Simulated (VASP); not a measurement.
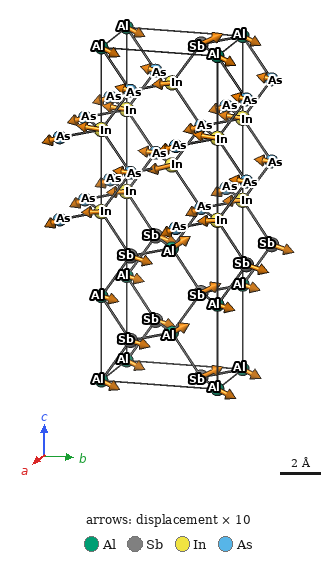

A relaxation of an interface cell of composition AlInSbAs. The starting structure is drawn; orange arrows show the displacements (the part carried along by the change of the cell is left out), magnified 10 times.

A ball-and-stick model of the cell of the calculation, seen slightly off an axis.

The run lets the atoms and part of the cell move.

Computed with VASP 6.6.1, Kohn-Sham DFT of a periodic cell, LDA, VASP PAW LDA potentials, recommended.

The input:
```
PREC     = Accurate       # precision mode
ENCUT    = 220            # plane-wave cutoff, eV
EDIFF    = 1E-7           # SCF threshold, eV
ISMEAR   = 0              # smearing method
SIGMA    = 0.05           # smearing width, eV
LREAL    = False          # projectors in reciprocal space
LASPH    = True           # aspherical terms in the spheres
NELM     = 60             # most SCF steps
ALGO     = Normal         # electronic algorithm
ISIF     = 3              # what is computed and relaxed
LWAVE    = False          # write WAVECAR
LCHARG   = False          # write CHGCAR
GGA      = CA             # functional
IBRION   = 2              # ionic algorithm
NSW      = 60             # ionic steps
EDIFFG   = -0.02          # ionic threshold
LATTICE_CONSTRAINTS= .FALSE. .FALSE. .TRUE.
KPAR     = 2
```

Launched with:
```bash
cat potpaw_LDA.64/Al/POTCAR potpaw_LDA.64/Sb/POTCAR potpaw_LDA.64/In_d/POTCAR potpaw_LDA.64/As/POTCAR > POTCAR
mpirun -np 8 vasp_std > vasp.out
```

> What did the optimiser do to the structure, and how much energy did it gain?

The energy falls by 0.506 eV per cell of the calculation in 25 geometry steps. Largest force component: 1.1 eV/Å at the start, 0.017 eV/Å at the end. The pressure goes from −3.01 to −1.56 GPa. The largest move relative to the cell is that of an In atom, 0.14 Å roughly along −b. By element the largest moves are In 0.14 Å, Sb 0.14 Å, Al 0.12 Å, As 0.10 Å. The volume changes by −2.7 %, with a unchanged at 4.346 Å, b unchanged at 6.146 Å, c 17.385 → 16.919 Å (−2.7 %). Some distances before and after: Al–As 2.686 → 2.436 Å, Al–As 2.637 → 2.436 Å, In–Sb 2.637 → 2.796 Å, In–Sb 2.686 → 2.795 Å. Bond angles that change, for instance: Al–Sb–In 110.2° → 104.6°, Al–Sb–In 109.5° → 104.7°, Sb–In–As 108.7° → 104.5°.

Timing: the LDA cell relaxation behind this (16 atoms in its input) took 3.7 min on 8 MPI ranks of Intel Xeon Platinum 8375C (Ice Lake). The host was shared with other jobs, which can slow a run.

Follow-up:

There is a fault in the input of the VASP run above. ENCUT = 220 eV lies below the default cutoff (ENMAX) of the Al potential. An incomplete basis shows most in the stress, where it acts as a false pressure (Pulay stress), and so also in a relaxed cell. The usual choice for stresses is about 1.3 times the largest ENMAX.

So the calculation was run again with this line in the INCAR, all else as before:

```
ENCUT = 320
```

|  | first run | second run |
| --- | --- | --- |
| relaxed volume per atom (Å³) | 28.24 | 28.42 |
| relaxed length of the third cell vector (Å) | 16.919 | 17.025 |

With the change the relaxed volume per atom grows by 0.18 Å³ (0.6 %). As far as this setting goes, the second run's values are the better ones. The other settings and the input cell are as before, and weren't tested. The table's cell vectors are those of the input file, which needn't be the axes named or drawn above. Both runs hold part of the cell fixed (LATTICE_CONSTRAINTS).

Both runs used VASP 6.6.1, the later one in a build with local bug fixes that don't change this comparison. The second took 13 min on one core of an Intel Xeon 6975P-C, on a shared host.
